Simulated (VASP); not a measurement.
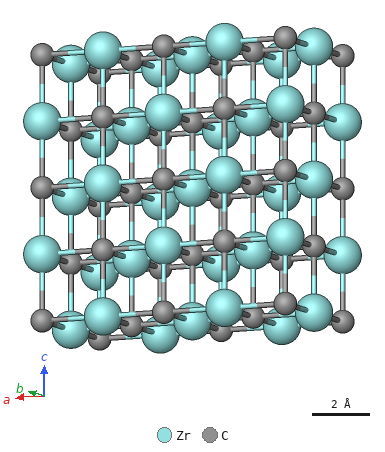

Crystalline ZrC (set up in Fm-3m), before the relaxation. Style: ball-and-stick. Shown: the conventional cell (4 times the calculation's cell), repeated 2 × 1 × 2 with one cell outlined, from a free direction. Lengths and directions refer to the drawn axes.

The run lets cell and atoms move.

All numbers below come from Kohn-Sham DFT of a periodic cell, PBE, VASP PAW PBE potentials, recommended in VASP.

Input file:
```
ALGO = Fast ; EDIFF = 1E-7
EDIFFG = -0.002 ; ENCUT = 200
GGA = PE ; IBRION = 2
ISIF = 3 ; ISMEAR = 0
LASPH = True ; LCHARG = False
LREAL = False ; LWAVE = False
NELM = 60 ; NSW = 80
PREC = Accurate ; SIGMA = 0.1
```

Command:
```bash
cat potpaw_PBE.64/Zr_sv/POTCAR potpaw_PBE.64/C/POTCAR > POTCAR
mpirun -np 1 vasp_std > vasp.out
```

The structure:
```
Zr C
1.0
     0.00000    2.36500    2.36500
     2.36500    0.00000    2.36500
     2.36500    2.36500    0.00000
Zr C
1 1
Direct
  0.50000 0.50000 0.50000
  0.00000 0.00000 0.00000
```

What does the optimiser find from here?

Answer. Over 4 geometry steps the energy falls by 175 meV per atom. All forces vanish by symmetry, so only the cell relaxes. Pressure: −37.90 GPa at the start and 0.00 GPa at the end. No atom moves by more than 0.005 Å relative to the cell. Cell: a = b = c 4.730 → 4.558 Å (−3.6 %). Volume −10.5 %. Among the contacts that change: Zr–Zr 3.345 → 3.223 Å, C–Zr 2.365 → 2.279 Å. The space group stays Fm-3m (No. 225). At step 1 the optimiser overshot: the energy rose above the start, and the next steps came back. The volume changes by over a tenth within one run on a fixed set of plane waves, so the end point should be relaxed again from the new cell. It ran on 1 thread of Intel(R) Xeon(R) Platinum 8488C (Sapphire Rapids) (shared host).

After the run, drawn alike:

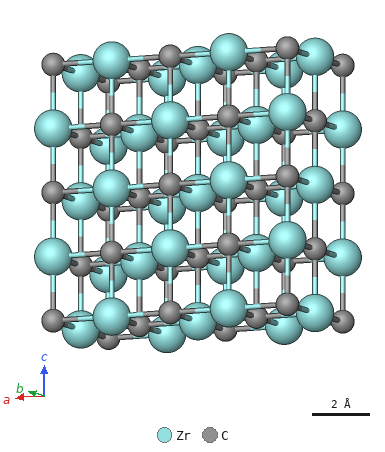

The PBE cell relaxation behind this (2 atoms in its input) took 51 s on one MPI rank of Intel Xeon Platinum 8488C (Sapphire Rapids). The machine was shared with other jobs, which can slow a run.

Follow-up:

There is a fault in the input of the VASP run above. ENCUT = 200 eV lies below the default cutoff (ENMAX) of the C potential. An incomplete basis shows most in the stress, where it acts as a false pressure (Pulay stress), and so also in a relaxed cell. The usual choice for stresses is about 1.3 times the largest ENMAX.

The run was repeated with this line in the INCAR, all else as before:

```
ENCUT = 520
```

|  | first run | second run |
| --- | --- | --- |
| relaxed volume per atom (Å³) | 11.83 | 13.06 |
| relaxed length of the first cell vector (Å) | 3.223 | 3.331 |

With the change the relaxed volume per atom grows by 1.23 Å³ (10 %). As far as this setting goes, the second run's values are the better ones. The other settings and the input cell are as before, and weren't tested. The table's cell vectors are those of the input file, which needn't be the axes named or drawn above.

Both runs used VASP 6.6.1, the later one in a build with local bug fixes that don't change this comparison. The second took 224 s on one core of an Intel Xeon Platinum 8375C, on a shared host.
